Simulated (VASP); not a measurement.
# Run report: GaB3As4, geometry relaxation (part 3 of 4)

GaB3As4 (Cm, 8 atoms in the cell); Kohn-Sham DFT of a periodic cell, PBEsol, VASP PAW PBE potentials, recommended, no spin polarisation (VASP 6.6.1); cutoff 200 eV, 7×7×4 k-mesh, Gaussian smearing of 0.02 eV. 

Geometry of the input (Å; fractional positions):
```
0.0000  2.5101  -2.5101
-2.5101  -5.0203  -2.5101
-5.0203  2.5101  2.5101
Ga 0.7500  0.5000  0.2500
B  0.0000  0.0000  0.0000
B  0.2500  0.5000  0.7500
B  0.5000  0.0000  0.5000
As 0.9375  0.8750  0.3125
As 0.1875  0.3750  0.0625
As 0.4375  0.8750  0.8125
As 0.6875  0.3750  0.5625
```

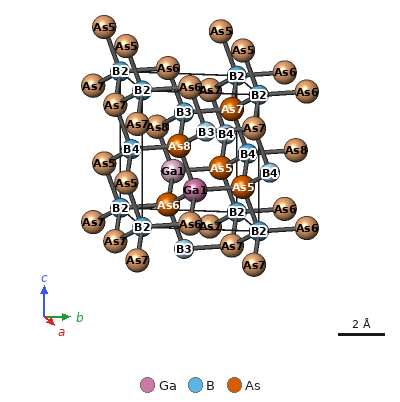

*The geometry at step 0, counting from 0 (ball-and-stick view of the cell of the calculation, seen slightly off an axis; neighbours outside the cell are drawn fainter; atoms are numbered from 1 in the order of the input).*

Parts of OUTCAR, continued
```
 -----------------------------------------------------------------------------------
     -2.36811      0.00338     -2.38021        -1.066638      0.130318      0.130318
     -4.75599      2.37832      2.37832         1.206218      0.174151      0.174151
     -4.75854      0.00486      0.00486         0.062140     -0.457490     -0.457490
     -2.38721      2.37928     -0.00431        -0.878727      0.153989      0.153989
     -3.67934     -1.30158     -3.68516         0.036713     -0.115959     -0.115959
     -0.96823     -1.19239     -1.19239         0.055217     -0.079389     -0.079389
     -5.94413     -1.18713     -1.18713         0.486776      0.702643      0.702643
     -3.68069      1.30438     -1.07920         0.098299     -0.508262     -0.508262
 -----------------------------------------------------------------------------------
    total drift:                                0.001279     -0.000051     -0.000151

  FREE ENERGIE OF THE ION-ELECTRON SYSTEM (eV)
  ---------------------------------------------------
  free  energy   TOTEN  =       -43.5311229557 eV

  energy  without entropy=      -43.5311229516  energy(sigma->0) =      -43.53112295

--------------------------------------- Ionic step        3  -------------------------------------------

 number of electron      42.0000044 magnetization

------------------------ aborting loop because EDIFF is reached ----------------------------------------

  FORCE on cell =-STRESS in cart. coord.  units (eV):
  Direction    XX          YY          ZZ          XY          YZ          ZX
  --------------------------------------------------------------------------------------
  -------------------------------------------------------------------------------------
  Total        5.7796874      4.3585913      4.3585913     -0.1068411      0.0485204     -0.1068411
  in kB       82.0045744     61.8414795     61.8414795     -1.5159059      0.6884274     -1.5159059
  external PRESSURE =      68.5625112 kB  Pullay stress =       0.0000000 kB

 VOLUME and BASIS-vectors are now :
 -----------------------------------------------------------------------------
  energy-cutoff  :      200.00
  volume of cell :      112.92
      direct lattice vectors                 reciprocal lattice vectors
     0.000000000  2.418633227 -2.418633227    -0.051766838  0.154998740 -0.258457913
    -2.414510858 -4.834016091 -2.415382864    -0.103533675 -0.103459172 -0.103459172
    -4.830319322  2.416898859  2.416898859    -0.155272719  0.051715690  0.051715690

 POSITION                                       TOTAL-FORCE (eV/Angst)
 -----------------------------------------------------------------------------------
     -2.40749      0.00243     -2.41620        -0.779407      0.106280      0.106280
     -4.82919      2.41484      2.41484         0.736116     -0.007499     -0.007499
     -4.83102      0.00349      0.00349        -0.021060     -0.119204     -0.119204
     -2.42122      2.41553     -0.00310        -0.718762      0.020011      0.020011
     -3.70262     -1.28820     -3.70683        -0.666632     -0.775824     -0.775824
     -1.04865     -1.20974     -1.20974         1.771610     -0.098100     -0.098100
     -6.03587     -1.20595     -1.20595         0.323612      0.472831      0.472831
     -3.70360      1.29024     -1.12840        -0.645476      0.401506      0.401506
 -----------------------------------------------------------------------------------
    total drift:                                0.002169     -0.000235     -0.000333

  FREE ENERGIE OF THE ION-ELECTRON SYSTEM (eV)
  ---------------------------------------------------
  free  energy   TOTEN  =       -43.7764279844 eV

  energy  without entropy=      -43.7764279844  energy(sigma->0) =      -43.77642798

[... ionic steps 4 to 18 ...]

--------------------------------------- Ionic step       19  -------------------------------------------

 number of electron      41.9999897 magnetization

------------------------ aborting loop because EDIFF is reached ----------------------------------------

  FORCE on cell =-STRESS in cart. coord.  units (eV):
  Direction    XX          YY          ZZ          XY          YZ          ZX
  --------------------------------------------------------------------------------------
  -------------------------------------------------------------------------------------
  Total        0.0208660      0.0242726      0.0242726      0.0057314      0.0142824      0.0057313
  in kB        0.2879344      0.3349424      0.3349424      0.0790890      0.1970853      0.0790878
  external PRESSURE =       0.3192731 kB  Pullay stress =       0.0000000 kB

 VOLUME and BASIS-vectors are now :
 -----------------------------------------------------------------------------
  energy-cutoff  :      200.00
  volume of cell :      116.11
      direct lattice vectors                 reciprocal lattice vectors
     0.000000000  2.424463199 -2.424463199    -0.050971638  0.154935583 -0.257526854
    -2.450928104 -4.868216924 -2.443753724    -0.101943277 -0.102591270 -0.102591270
    -4.913056020  2.441011935  2.441011935    -0.152683860  0.051178702  0.051178702

 POSITION                                       TOTAL-FORCE (eV/Angst)
 -----------------------------------------------------------------------------------
     -2.48325     -0.02091     -2.44537         0.012604      0.004025      0.004025
     -7.28584      0.00619     -2.41828        -0.001308      0.001249      0.001249
     -4.90330      0.01109      0.01109         0.003472     -0.003061     -0.003061
     -2.53688      2.42750      0.00303        -0.003432      0.002849      0.002849
     -3.81651     -1.36246     -3.78692        -0.012994      0.001147      0.001147
     -0.98811     -1.20865     -1.20865        -0.000166     -0.002745     -0.002745
     -6.09414     -1.16968     -1.16968        -0.002534      0.000071      0.000071
     -3.80164      1.30045     -1.12401         0.004358     -0.003535     -0.003535
 -----------------------------------------------------------------------------------
    total drift:                                0.000357      0.004988      0.004337

  FREE ENERGIE OF THE ION-ELECTRON SYSTEM (eV)
  ---------------------------------------------------
  free  energy   TOTEN  =       -44.0772762976 eV

  energy  without entropy=      -44.0772762976  energy(sigma->0) =      -44.07727630

--------------------------------------- Ionic step       20  -------------------------------------------

 number of electron      41.9999897 magnetization

------------------------ aborting loop because EDIFF is reached ----------------------------------------

  FORCE on cell =-STRESS in cart. coord.  units (eV):
  Direction    XX          YY          ZZ          XY          YZ          ZX
  --------------------------------------------------------------------------------------
  -------------------------------------------------------------------------------------
  Total        0.0131334      0.0159045      0.0159045      0.0065769      0.0147091      0.0065768
  in kB        0.1812250      0.2194630      0.2194630      0.0907527      0.2029682      0.0907517
  external PRESSURE =       0.2067170 kB  Pullay stress =       0.0000000 kB

 VOLUME and BASIS-vectors are now :
 -----------------------------------------------------------------------------
  energy-cutoff  :      200.00
  volume of cell :      116.11
      direct lattice vectors                 reciprocal lattice vectors
     0.000000000  2.424481335 -2.424481335    -0.050970979  0.154935386 -0.257523966
    -2.450972823 -4.868315406 -2.443834072    -0.101941958 -0.102588580 -0.102588580
    -4.913038813  2.441035820  2.441035820    -0.152684125  0.051178472  0.051178472

 POSITION                                       TOTAL-FORCE (eV/Angst)
 -----------------------------------------------------------------------------------
     -2.48326     -0.02092     -2.44540         0.010632      0.000491      0.000491
     -7.28584      0.00610     -2.41838        -0.001594      0.002034      0.002034
     -4.90333      0.01108      0.01108         0.003691     -0.002373     -0.002373
     -2.53682      2.42751      0.00303        -0.003926      0.003393      0.003393
     -3.81656     -1.36254     -3.78702        -0.011885      0.001975      0.001975
     -0.98816     -1.20868     -1.20868         0.000774     -0.002424     -0.002424
     -6.09414     -1.16975     -1.16975        -0.002795      0.000555      0.000555
     -3.80168      1.30047     -1.12401         0.005103     -0.003652     -0.003652
 -----------------------------------------------------------------------------------
    total drift:                               -0.000413      0.000877      0.000225

  FREE ENERGIE OF THE ION-ELECTRON SYSTEM (eV)
  ---------------------------------------------------
  free  energy   TOTEN  =       -44.0772765381 eV

  energy  without entropy=      -44.0772765381  energy(sigma->0) =      -44.07727654

--------------------------------------- Ionic step       21  -------------------------------------------

 number of electron      41.9999897 magnetization

 Free energy of the ion-electron system (eV)
  ---------------------------------------------------
  ext. energy  EPLUGINS =         0.00000000
  ---------------------------------------------------
  free energy    TOTEN  =       -44.07729603 eV

  energy without entropy =      -44.07729603  energy(sigma->0) =      -44.07729603

 E-fermi :   7.1371     XC(G=0): -10.8418

 val. band max:        7.0046896067   @ k =   0.0000   0.0000   0.0000
 cond. band min:       7.2272324866   @ k =   0.0000  -0.4286   0.2500
 fundamental gap:      0.2225428799
 Fermi energy:         7.1370684570

 k-point     1 :       0.0000    0.0000    0.0000
  band No.  band energies     occupation
      1      -9.1582      2.00000
      2      -9.0700      2.00000
      3      -9.0396      2.00000
      4      -8.9589      2.00000
      5      -8.8745      2.00000
      6      -8.8678      2.00000
      7      -6.2639      2.00000
      8      -6.0238      2.00000
      9      -5.6593      2.00000
     10      -2.5589      2.00000
     11      -1.5604      2.00000
     12      -1.2715      2.00000
     13       1.3873      2.00000
     14       1.5862      2.00000
     15       2.7901      2.00000
     16       3.0792      2.00000
     17       4.3693      2.00000
     18       4.6898      2.00000
     19       6.1666      2.00000
     20       6.5369      2.00000
     21       7.0047      2.00000
     22       8.0052      0.00000
     23       8.3058      0.00000
     24       8.6336      0.00000
     25       9.4617      0.00000
     26       9.5497      0.00000

 k-point     2 :       0.1429    0.0000    0.0000
  band No.  band energies     occupation
      1      -9.0825      2.00000
      2      -9.0595      2.00000
      3      -9.0185      2.00000
      4      -8.9030      2.00000
      5      -8.8810      2.00000
      6      -8.7804      2.00000
      7      -6.1651      2.00000
      8      -5.8669      2.00000
      9      -5.4766      2.00000
     10      -2.2695      2.00000
     11      -1.5524      2.00000
     12      -1.2184      2.00000
     13       1.0010      2.00000
     14       1.3107      2.00000
     15       2.1156      2.00000
     16       2.7655      2.00000
     17       3.3537      2.00000
     18       3.9980      2.00000
     19       5.1063      2.00000
     20       5.6680      2.00000
     21       6.0901      2.00000
     22       8.9080      0.00000
     23       9.3830      0.00000
     24       9.6472      0.00000
     25       9.9660      0.00000
     26      10.0949      0.00000

 k-point     3 :       0.2857    0.0000   -0.0000
  band No.  band energies     occupation
      1      -9.1129      2.00000
      2      -9.0310      2.00000
      3      -8.9981      2.00000
      4      -8.9019      2.00000
      5      -8.8881      2.00000
      6      -8.1261      2.00000
      7      -5.8493      2.00000
      8      -5.4645      2.00000
      9      -5.2065      2.00000
     10      -1.7677      2.00000
     11      -1.6785      2.00000
     12      -1.3336      2.00000
     13       0.3042      2.00000
     14       0.7534      2.00000
     15       1.2873      2.00000
     16       2.0169      2.00000
     17       2.4340      2.00000
     18       2.9739      2.00000
     19       3.4674      2.00000
     20       4.1242      2.00000
     21       5.2897      2.00000
     22       8.7254      0.00000
     23       9.3631      0.00000
     24       9.7649      0.00000
     25      10.5169      0.00000
     26      10.7905      0.00000

 k-point     4 :       0.4286    0.0000    0.0000
  band No.  band energies     occupation
      1      -9.1441      2.00000
      2      -9.0225      2.00000
      3      -8.9821      2.00000
      4      -8.9150      2.00000
      5      -8.8830      2.00000
      6      -7.0403      2.00000
      7      -5.8113      2.00000
      8      -5.4129      2.00000
      9      -5.0345      2.00000
     10      -2.0735      2.00000
     11      -1.6228      2.00000
     12      -1.1153      2.00000
     13       0.0285      2.00000
     14       0.3922      2.00000
     15       0.8309      2.00000
     16       1.4013      2.00000
     17       1.9931      2.00000
     18       2.4732      2.00000
     19       2.7668      2.00000
     20       3.1051      2.00000
     21       4.3317      2.00000
     22       8.6689      0.00000
     23       9.6163      0.00000
     24      10.0850      0.00000
     25      10.3148      0.00000
     26      10.7874      0.00000

 k-point     5 :       0.0000    0.1429    0.0000
  band No.  band energies     occupation
      1      -9.1343      2.00000
      2      -9.0676      2.00000
      3      -8.9882      2.00000
      4      -8.9555      2.00000
      5      -8.8642      2.00000
      6      -8.8617      2.00000
      7      -6.5694      2.00000
      8      -6.0749      2.00000
      9      -5.5117      2.00000
     10      -2.1222      2.00000
     11      -1.8521      2.00000
     12      -1.3395      2.00000
     13       1.2178      2.00000
     14       2.3757      2.00000
     15       2.5227      2.00000
     16       3.3985      2.00000
     17       4.4110      2.00000
     18       4.7164      2.00000
     19       5.3789      2.00000
     20       6.3708      2.00000
     21       6.8784      2.00000
     22       7.7836      0.00000
     23       8.3592      0.00000
     24       8.8350      0.00000
     25       9.6478      0.00000
     26       9.7708      0.00000

 [... the levels of 18 k-points are left out ...]

 k-point    24 :       0.0000    0.1429    0.2500
  band No.  band energies     occupation
      1      -9.1456      2.00000
      2      -9.0459      2.00000
      3      -8.9593      2.00000
      4      -8.9102      2.00000
      5      -8.8705      2.00000
      6      -8.7194      2.00000
      7      -7.1793      2.00000
      8      -6.4581      2.00000
      9      -4.9548      2.00000
     10      -2.1405      2.00000
     11      -1.5080      2.00000
     12      -0.4149      2.00000
     13       0.4104      2.00000
     14       2.5828      2.00000
     15       2.8673      2.00000
     16       3.6850      2.00000
     17       3.8579      2.00000
     18       4.3792      2.00000
     19       4.6607      2.00000
     20       5.2450      2.00000
     21       6.2435      2.00000
     22       7.8503      0.00000
     23       8.5894      0.00000
     24       9.0399      0.00000
     25       9.8060      0.00000
     26      10.6195      0.00000

 [... further k-points ...]

------------------------ aborting loop because EDIFF is reached ----------------------------------------

  FORCE on cell =-STRESS in cart. coord.  units (eV):
  Direction    XX          YY          ZZ          XY          YZ          ZX
  --------------------------------------------------------------------------------------
  -------------------------------------------------------------------------------------
  Total       -0.0040078      0.0034698      0.0034698      0.0027440      0.0036361      0.0027440
  in kB       -0.0553008      0.0478773      0.0478773      0.0378628      0.0501721      0.0378620
  external PRESSURE =       0.0134846 kB  Pullay stress =       0.0000000 kB

 VOLUME and BASIS-vectors are now :
 -----------------------------------------------------------------------------
  energy-cutoff  :      200.00
  volume of cell :      116.11
      direct lattice vectors                 reciprocal lattice vectors
     0.000000000  2.424385751 -2.424385751    -0.050968435  0.154944642 -0.257530971
    -2.451092511 -4.868349139 -2.443963388    -0.101936871 -0.102586329 -0.102586329
    -4.913300365  2.441097507  2.441097507    -0.152676051  0.051177124  0.051177124

 POSITION                                       TOTAL-FORCE (eV/Angst)
 -----------------------------------------------------------------------------------
     -2.48301     -0.02111     -2.44549         0.008476     -0.000302     -0.000302
     -7.28648      0.00631     -2.41808        -0.002411     -0.000458     -0.000458
     -4.90329      0.01091      0.01091         0.003014     -0.002140     -0.002140
     -2.53739      2.42767      0.00328        -0.002504      0.001419      0.001419
     -3.81715     -1.36247     -3.78686        -0.009407      0.002341      0.002341
     -0.98793     -1.20882     -1.20882         0.003689     -0.002076     -0.002076
     -6.09473     -1.16965     -1.16965        -0.001991      0.000867      0.000867
     -3.80146      1.30009     -1.12429         0.001136      0.000350      0.000350
 -----------------------------------------------------------------------------------
    total drift:                               -0.002475      0.003238      0.002593

  FREE ENERGIE OF THE ION-ELECTRON SYSTEM (eV)
  ---------------------------------------------------
  free  energy   TOTEN  =       -44.0772960288 eV

  energy  without entropy=      -44.0772960288  energy(sigma->0) =      -44.07729603

 reached required accuracy - stopping structural energy minimisation
```

CONTCAR
```
GaB3As4
   1.00000000000000
     0.0000000000000000    2.4243857511932920   -2.4243857511932920
    -2.4510925109057737   -4.8683491388189140   -2.4439633876256233
    -4.9133003645380411    2.4410975069748346    2.4410975069748342
  Ga              B               As
     1     3     4
Direct
     0.7530747298498264    0.5061494596996530    0.2528619849121688
     0.9950877213851439    0.9901754427702880    0.9890434195233365
     0.2487936912559467    0.4975873825118934    0.7497309153205646
     0.5046358970694264    0.0092717941388524    0.5118079154932154
     0.9586798337271205    0.9173596674542409    0.3192598603169461
     0.1743615857732657    0.3487231715465314    0.0271061327391572
     0.4306294185229042    0.8612588370458084    0.8108003970618678
     0.6847371224163662    0.3694742448327326    0.5893893746327434

  0.00000000E+00  0.00000000E+00  0.00000000E+00
  0.00000000E+00  0.00000000E+00  0.00000000E+00
  0.00000000E+00  0.00000000E+00  0.00000000E+00
  0.00000000E+00  0.00000000E+00  0.00000000E+00
  0.00000000E+00  0.00000000E+00  0.00000000E+00
  0.00000000E+00  0.00000000E+00  0.00000000E+00
  0.00000000E+00  0.00000000E+00  0.00000000E+00
  0.00000000E+00  0.00000000E+00  0.00000000E+00
```

Trajectory as extended XYZ (Å, eV, eV/Å), 21 frames, from step=0 to step=20
```
8
Lattice="0.0000 2.5101 -2.5101 -2.5101 -5.0203 -2.5101 -5.0203 2.5101 2.5101" Properties=species:S:1:pos:R:3:forces:R:3 step=0 energy=-42.21597
Ga   -2.5101    0.0000   -2.5101    0.2237   0.0378   0.0378
B     0.0000    0.0000    0.0000    0.0344  -0.0627  -0.0627
B    -5.0203    0.0000    0.0000   -0.0311   0.0964   0.0964
B    -2.5101    2.5101    0.0000   -0.1845  -0.0680  -0.0680
As   -3.7652   -1.2551   -3.7652   -2.4494  -2.4691  -2.4691
As   -1.2551   -1.2551   -1.2551    4.8306  -0.0461  -0.0461
As   -6.2754   -1.2551   -1.2551    0.0446   0.0586   0.0586
As   -3.7652    1.2551   -1.2551   -2.4683   2.4531   2.4531
```

(Continued in part 4 of 4.)

Cost: the PBEsol cell relaxation behind this (8 atoms in its input) needed 2.2 min (wall time) on 2 MPI ranks of Intel Xeon 6975P-C (Granite Rapids). Launch command: `mpirun -np 2 vasp_std > vasp.out`. The host was shared with other jobs, which can slow a run.

Refining the calculation:

There is a fault in the input of the VASP run above. ENCUT = 200 eV lies below the default cutoff (ENMAX) of the B potential. An incomplete basis shows most in the stress, where it acts as a false pressure (Pulay stress), and so also in a relaxed cell. The usual choice for stresses is about 1.3 times the largest ENMAX.

The run was repeated with this line in the INCAR, and nothing else changed:

```
ENCUT = 420
```

|  | first run | second run |
| --- | --- | --- |
| relaxed volume per atom (Å³) | 14.51 | 15.65 |
| relaxed length of the first cell vector (Å) | 3.429 | 3.514 |
| relaxed length of the second cell vector (Å) | 5.973 | 6.117 |
| relaxed length of the third cell vector (Å) | 6.005 | 6.167 |
| gap on the k mesh (eV) | 0.22 | 0.43 |

With the change the relaxed volume per atom grows by 1.14 Å³ (7.9 %) and the gap rises by 0.21 eV. As far as this setting goes, the second run's values are the better ones. The other settings and the input cell are as before, and weren't tested. The table's cell vectors are those of the input file, which needn't be the axes named or drawn above.

Both runs used VASP 6.6.1, the later one in a build with local bug fixes that don't change this comparison. The second took 36 min on one core of an Intel Xeon Platinum 8375C, on a shared host.
